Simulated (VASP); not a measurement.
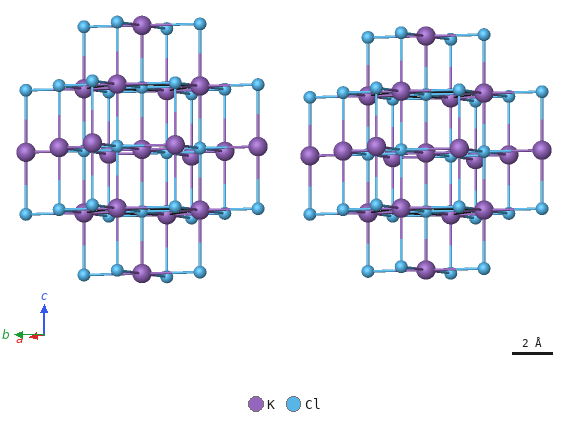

Two geometries of solid KCl (a generated structure, set up in I4/mmm), drawn at one scale. One is the start of a relaxation, the other its converged end. The picture is a ball-and-stick view of the cell of the calculation, seen from a free direction.

All numbers below come from VASP 6.6.1, Kohn-Sham DFT of a periodic cell, LDA, VASP PAW LDA potentials, recommended. Set-up: plane-wave cutoff 220 eV; k-point mesh 3 × 3 × 2; occupations gaussian; smearing width 0.02 eV; no spin polarisation.

> Which geometry has the lower energy?

The right one is the relaxed one. The run lets the atoms and part of the cell move. Over 4 geometry steps the energy falls by 30.0 meV per atom. All forces vanish by symmetry, so only the cell relaxes. Pressure: −5.28 GPa at the start and −3.28 GPa at the end. The atoms keep their places relative to the cell (all moves are under 0.005 Å). The drawn cell changes as follows: a = b unchanged at 4.474 Å, c 6.231 → 5.874 Å (−5.7 %); the volume changes by −5.7 %. Some distances before and after: Cl–K 3.116 → 2.937 Å. The space group stays I4/mmm (No. 139).

The LDA cell relaxation behind this (4 atoms in its input) took 13 s (wall time) on one MPI rank of Intel Xeon Platinum 8259CL (Skylake/Cascade Lake). Launch command: `mpirun -np 1 vasp_std > vasp.out`. The host was shared with other jobs.

A closer look at the VASP input:

A setting needs another look in the VASP run above. ENCUT = 220 eV lies below the default cutoff (ENMAX) of the K_sv potential. An incomplete basis shows most in the stress, where it acts as a false pressure (Pulay stress), and so also in a relaxed cell. The usual choice for stresses is about 1.3 times the largest ENMAX.

So the calculation was run again with this line in the INCAR, and nothing else changed:

```
ENCUT = 340
```

|  | first run | second run |
| --- | --- | --- |
| relaxed volume per atom (Å³) | 29.40 | 30.26 |
| relaxed length of the third cell vector (Å) | 5.874 | 6.046 |
| gap on the k mesh (eV) | 4.86 | 4.80 |

With the change the relaxed volume per atom grows by 0.86 Å³ (2.9 %) and the gap falls by 0.06 eV. As far as this setting goes, the second run's values are the better ones. The other settings and the input cell are as before, and weren't tested. The table's cell vectors are those of the input file, which needn't be the axes named or drawn above. Both runs hold part of the cell fixed (LATTICE_CONSTRAINTS).

Both runs used VASP 6.6.1, the later one in a build with local bug fixes that don't change this comparison. The second took 13 s on one core of an Intel Xeon 6975P-C, on a shared host.
